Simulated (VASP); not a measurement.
Run report: AlSiCN, potential calculation (part 2 of 2)

Continued. System: AlSiCN (interface cell, 16 atoms in the cell). Method: Kohn-Sham DFT of a periodic cell, LDA, VASP PAW LDA potentials, recommended, no spin polarisation (VASP 6.6.1); cutoff 220 eV, 3×2×1 k-mesh, Gaussian smearing of 0.05 eV. 

Geometry of the input (Å; fractional positions):
```
3.0837  0.0000  0.0000
0.0000  4.3610  0.0000
0.0000  0.0000  11.4373
Al 0.0000  0.9848  0.0003
Al 0.5000  0.4709  0.1254
Al 0.0000  0.9709  0.2514
Al 0.5000  0.4847  0.3764
N  0.0000  0.2364  0.1284
N  0.5000  0.7385  0.0010
N  0.0000  0.2385  0.3757
N  0.5000  0.7364  0.2484
Si 0.0000  0.0047  0.5012
Si 0.5000  0.5155  0.6260
Si 0.0000  0.0155  0.7508
Si 0.5000  0.5047  0.8756
C  0.0000  0.2737  0.6234
C  0.5000  0.7755  0.5015
C  0.0000  0.2755  0.8753
C  0.5000  0.7737  0.7534
```

### Parts of OUTCAR, continued
```
 val. band max:        8.5112323813   @ k =   0.0000   0.0000   0.0000
 cond. band min:       9.9355127777   @ k =   0.0000   0.0000   0.0000
 fundamental gap:      1.4242803964
 Fermi energy:         8.8167356944

 k-point     1 :       0.0000    0.0000    0.0000
  band No.  band energies     occupation
      1      -8.6894      2.00000
      2      -8.0574      2.00000
      3      -7.1611      2.00000
      4      -6.1548      2.00000
      5      -6.0156      2.00000
      6      -4.5079      2.00000
      7      -2.5506      2.00000
      8      -2.0188      2.00000
      9       0.5162      2.00000
     10       1.4653      2.00000
     11       1.9578      2.00000
     12       2.2567      2.00000
     13       2.3470      2.00000
     14       3.2835      2.00000
     15       3.3310      2.00000
     16       4.1106      2.00000
     17       4.1609      2.00000
     18       4.7073      2.00000
     19       5.1783      2.00000
     20       5.2420      2.00000
     21       5.3528      2.00000
     22       5.4897      2.00000
     23       6.1700      2.00000
     24       6.2933      2.00000
     25       6.5430      2.00000
     26       6.5596      2.00000
     27       6.6746      2.00000
     28       6.9684      2.00000
     29       7.8717      2.00000
     30       8.0841      2.00000
     31       8.3368      2.00000
     32       8.5112      2.00000
     33       9.9355      0.00000
     34      11.5639      0.00000
     35      11.7047      0.00000
     36      12.5759      0.00000
     37      14.4603      0.00000
     38      14.5010      0.00000
     39      14.6991      0.00000
     40      14.9160      0.00000
     41      14.9186      0.00000
     42      15.8879      0.00000
     43      16.5105      0.00000
     44      16.5151      0.00000

 k-point     2 :       0.3333    0.0000    0.0000
  band No.  band energies     occupation
      1      -7.7353      2.00000
      2      -7.2877      2.00000
      3      -6.4491      2.00000
      4      -6.0074      2.00000
      5      -5.1375      2.00000
      6      -3.4532      2.00000
      7      -2.2660      2.00000
      8      -1.9688      2.00000
      9       1.2449      2.00000
     10       1.2462      2.00000
     11       1.8962      2.00000
     12       2.2232      2.00000
     13       2.4928      2.00000
     14       2.7864      2.00000
     15       3.2208      2.00000
     16       3.2426      2.00000
     17       3.3645      2.00000
     18       3.8056      2.00000
     19       4.2588      2.00000
     20       4.3000      2.00000
     21       4.3156      2.00000
     22       4.6655      2.00000
     23       4.7842      2.00000
     24       5.0435      2.00000
     25       5.2068      2.00000
     26       5.4225      2.00000
     27       5.8733      2.00000
     28       5.9073      2.00000
     29       6.0369      2.00000
     30       6.0600      2.00000
     31       7.3715      2.00000
     32       8.4442      2.00000
     33      10.9651      0.00000
     34      10.9765      0.00000
     35      12.5271      0.00000
     36      12.6592      0.00000
     37      13.4095      0.00000
     38      13.4099      0.00000
     39      13.5250      0.00000
     40      14.4478      0.00000
     41      14.6697      0.00000
     42      15.4732      0.00000
     43      16.2162      0.00000
     44      16.4948      0.00000

 k-point     3 :       0.0000    0.5000    0.0000
  band No.  band energies     occupation
      1      -7.8017      2.00000
      2      -7.8014      2.00000
      3      -6.9512      2.00000
      4      -6.9510      2.00000
      5      -5.1432      2.00000
      6      -5.1430      2.00000
      7      -3.7649      2.00000
      8      -3.7647      2.00000
      9       0.3289      2.00000
     10       0.3290      2.00000
     11       2.4894      2.00000
     12       2.4895      2.00000
     13       2.6974      2.00000
     14       2.6974      2.00000
     15       4.5717      2.00000
     16       4.5717      2.00000
     17       5.5110      2.00000
     18       5.5114      2.00000
     19       6.0124      2.00000
     20       6.0127      2.00000
     21       6.0459      2.00000
     22       6.0459      2.00000
     23       6.1345      2.00000
     24       6.1348      2.00000
     25       6.6147      2.00000
     26       6.6149      2.00000
     27       7.1790      2.00000
     28       7.1790      2.00000
     29       7.2594      2.00000
     30       7.2596      2.00000
     31       7.6767      2.00000
     32       7.6768      2.00000
     33      12.6558      0.00000
     34      12.6560      0.00000
     35      13.6715      0.00000
     36      13.6717      0.00000
     37      13.9768      0.00000
     38      13.9770      0.00000
     39      14.5162      0.00000
     40      14.5164      0.00000
     41      16.0714      0.00000
     42      16.0716      0.00000
     43      16.2836      0.00000
     44      16.2853      0.00000

 k-point     4 :       0.3333    0.5000    0.0000
  band No.  band energies     occupation
      1      -7.1897      2.00000
      2      -7.1894      2.00000
      3      -6.3774      2.00000
      4      -6.3771      2.00000
      5      -3.9481      2.00000
      6      -3.9480      2.00000
      7      -2.6690      2.00000
      8      -2.6689      2.00000
      9       0.9442      2.00000
     10       0.9443      2.00000
     11       1.3038      2.00000
     12       1.3039      2.00000
     13       1.7968      2.00000
     14       1.7970      2.00000
     15       1.9935      2.00000
     16       1.9935      2.00000
     17       3.7409      2.00000
     18       3.7409      2.00000
     19       4.2105      2.00000
     20       4.2106      2.00000
     21       4.5511      2.00000
     22       4.5512      2.00000
     23       5.3319      2.00000
     24       5.3320      2.00000
     25       6.1132      2.00000
     26       6.1134      2.00000
     27       6.6674      2.00000
     28       6.6675      2.00000
     29       7.0230      2.00000
     30       7.0231      2.00000
     31       7.9762      2.00000
     32       7.9763      2.00000
     33      13.3233      0.00000
     34      13.3234      0.00000
     35      14.0693      0.00000
     36      14.0695      0.00000
     37      14.3007      0.00000
     38      14.3009      0.00000
     39      15.4021      0.00000
     40      15.4022      0.00000
     41      15.7055      0.00000
     42      15.7056      0.00000
     43      16.4789      0.00000
     44      16.4790      0.00000

------------------------ aborting loop because EDIFF is reached ----------------------------------------

  FORCE on cell =-STRESS in cart. coord.  units (eV):
  Direction    XX          YY          ZZ          XY          YZ          ZX
  --------------------------------------------------------------------------------------
  -------------------------------------------------------------------------------------
  Total      -43.1425123    -36.8865422    -11.1512615      0.0000000      0.0006592      0.0000000
  in kB     -449.4048735   -384.2379807   -116.1599311      0.0000000      0.0068670      0.0000000
  external PRESSURE =    -316.6009285 kB  Pullay stress =       0.0000000 kB

 VOLUME and BASIS-vectors are now :
 -----------------------------------------------------------------------------
  energy-cutoff  :      220.00
  volume of cell :      153.81
      direct lattice vectors                 reciprocal lattice vectors
     3.083685729  0.000000000  0.000000000     0.324287261  0.000000000  0.000000000
     0.000000000  4.360990180  0.000000000     0.000000000  0.229305722  0.000000000
     0.000000000  0.000000000 11.437286932     0.000000000  0.000000000  0.087433323

 POSITION                                       TOTAL-FORCE (eV/Angst)
 -----------------------------------------------------------------------------------
      0.00000      4.29449      0.00378         0.000000     -0.004189     -0.054523
      1.54184      2.05371      1.43445         0.000000     -0.019188     -0.016577
      0.00000      4.23416      2.87484         0.000000     -0.018528      0.015604
      1.54184      2.11394      4.30541         0.000000     -0.003758      0.054621
      0.00000      1.03100      1.46874         0.000000      0.018016     -0.074356
      1.54184      3.22065      0.01199         0.000000      0.087103      0.091034
      0.00000      1.04021      4.29718         0.000000      0.086315     -0.090572
      1.54184      3.21150      2.84057         0.000000      0.018017      0.072340
      0.00000      0.02049      5.73194         0.000000     -0.065978      0.111621
      1.54184      2.24812      7.15963         0.000000     -0.023508      0.023708
      0.00000      0.06757      8.58671         0.000000     -0.022726     -0.022586
      1.54184      2.20096     10.01450         0.000000     -0.066401     -0.112356
      0.00000      1.19361      7.12982         0.000000      0.044997      0.055276
      1.54184      3.38199      5.73575         0.000000     -0.037866     -0.027901
      0.00000      1.20144     10.01059         0.000000     -0.037390      0.030342
      1.54184      3.37407      8.61658         0.000000      0.045084     -0.055674
 -----------------------------------------------------------------------------------
    total drift:                                0.000000     -0.001188     -0.000210

  FREE ENERGIE OF THE ION-ELECTRON SYSTEM (eV)
  ---------------------------------------------------
  free  energy   TOTEN  =      -129.9319778696 eV

  energy  without entropy=     -129.9319778696  energy(sigma->0) =     -129.93197787
```

### CONTCAR
```
AlSiCN
   1.00000000000000
     3.0836857289999999    0.0000000000000000    0.0000000000000000
     0.0000000000000000    4.3609901799999999    0.0000000000000000
     0.0000000000000000    0.0000000000000000   11.4372869322999993
  Al              N               Si              C
     4     4     4     4
Direct
     0.0000000000000000    0.9847520304946897    0.0003306581528406
     0.5000000000000000    0.4709269771524376    0.1254190454120661
     0.0000000000000000    0.9709166532124485    0.2513564343951487
     0.5000000000000000    0.4847394372808154    0.3764365169756871
     0.0000000000000000    0.2364135935681873    0.1284171692144085
     0.5000000000000000    0.7385145757043006    0.0010487128343541
     0.0000000000000000    0.2385267250346672    0.3757166586964757
     0.5000000000000000    0.7364151750140877    0.2483600904236098
     0.0000000000000000    0.0046973767082648    0.5011623695250620
     0.5000000000000000    0.5155067432578235    0.6259905525981893
     0.0000000000000000    0.0154944368221237    0.7507644205534874
     0.5000000000000000    0.5046926439252388    0.8756014208384073
     0.0000000000000000    0.2737017503696748    0.6233842166185610
     0.5000000000000000    0.7755099056316581    0.5014953458072213
     0.0000000000000000    0.2754972885974354    0.8752594303121128
     0.5000000000000000    0.7736946872261328    0.7533759688423629

  0.00000000E+00  0.00000000E+00  0.00000000E+00
  0.00000000E+00  0.00000000E+00  0.00000000E+00
  0.00000000E+00  0.00000000E+00  0.00000000E+00
  0.00000000E+00  0.00000000E+00  0.00000000E+00
  0.00000000E+00  0.00000000E+00  0.00000000E+00
  0.00000000E+00  0.00000000E+00  0.00000000E+00
  0.00000000E+00  0.00000000E+00  0.00000000E+00
  0.00000000E+00  0.00000000E+00  0.00000000E+00
  0.00000000E+00  0.00000000E+00  0.00000000E+00
  0.00000000E+00  0.00000000E+00  0.00000000E+00
  0.00000000E+00  0.00000000E+00  0.00000000E+00
  0.00000000E+00  0.00000000E+00  0.00000000E+00
  0.00000000E+00  0.00000000E+00  0.00000000E+00
  0.00000000E+00  0.00000000E+00  0.00000000E+00
  0.00000000E+00  0.00000000E+00  0.00000000E+00
  0.00000000E+00  0.00000000E+00  0.00000000E+00
```

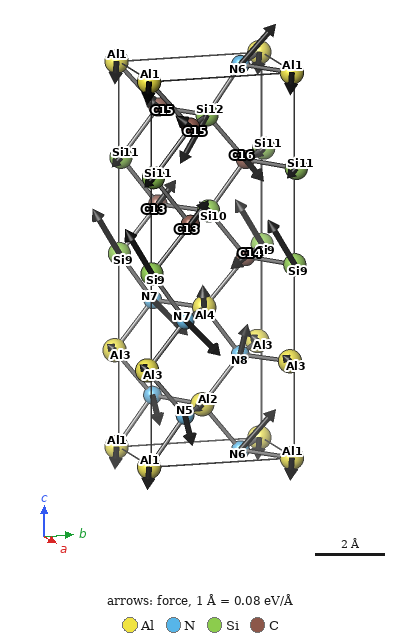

Figure 1. Forces on the atoms as black arrows (ball-and-stick view of the cell of the calculation, seen slightly off an axis; atoms are numbered from 1 in the order of the input). The largest act on Si9, Si12 (0.13 eV/Å); N6, N7 (0.13 eV/Å); N5, N8 (0.08 eV/Å); C13, C16 (0.07 eV/Å), among others. 

### Key numbers

| quantity | value |
| --- | --- |
| outcome | converged |
| electrons treated | 64 |
| free energy | −129.9320 eV |
| gap on the k-point mesh | 1.42 eV |
| largest force (length of the vector) | 0.131 eV/Å |
| hardware | 8 threads of Intel Xeon (Emerald Rapids), 192 GiB of memory available, shared host |
| wall time | 3.6 s (CPU time 9.5 s) |
| peak memory | 0.11 GiB |

The mesh needn't hold the band edges, so the true gap of this method can differ. The k-point mesh may be coarse for a cell of this size, so the results may not be converged.

A second look at the settings:

A setting needs another look in the VASP run above. ENCUT = 220 eV lies below the default cutoff (ENMAX) of the N potential. An incomplete basis shows most in the stress, where it acts as a false pressure (Pulay stress), and so also in a relaxed cell. The usual choice for stresses is about 1.3 times the largest ENMAX.

The run was repeated with this line in the INCAR, all else as before:

```
ENCUT = 520
```

|  | first run | second run |
| --- | --- | --- |
| pressure (GPa) | -31.66 | 14.90 |
| gap on the k mesh (eV) | 1.42 | 1.51 |
| largest force on an atom (eV/Å) | 0.131 | 0.304 |

With the change the pressure rises by 46.56 GPa and the largest force rises by 0.173 eV/Å. As far as this setting goes, the second run's values are the better ones. The other settings and the input cell are as before, and weren't tested.

Both runs used VASP 6.6.1, the later one in a build with local bug fixes that don't change this comparison. The second took 15 s on one core of an Intel Xeon 6975P-C, on a shared host.

The run was launched with:

```sh
cat potpaw_LDA.64/Al/POTCAR potpaw_LDA.64/N/POTCAR potpaw_LDA.64/Si/POTCAR potpaw_LDA.64/C/POTCAR > POTCAR
mpirun -np 8 vasp_std > vasp.out
```
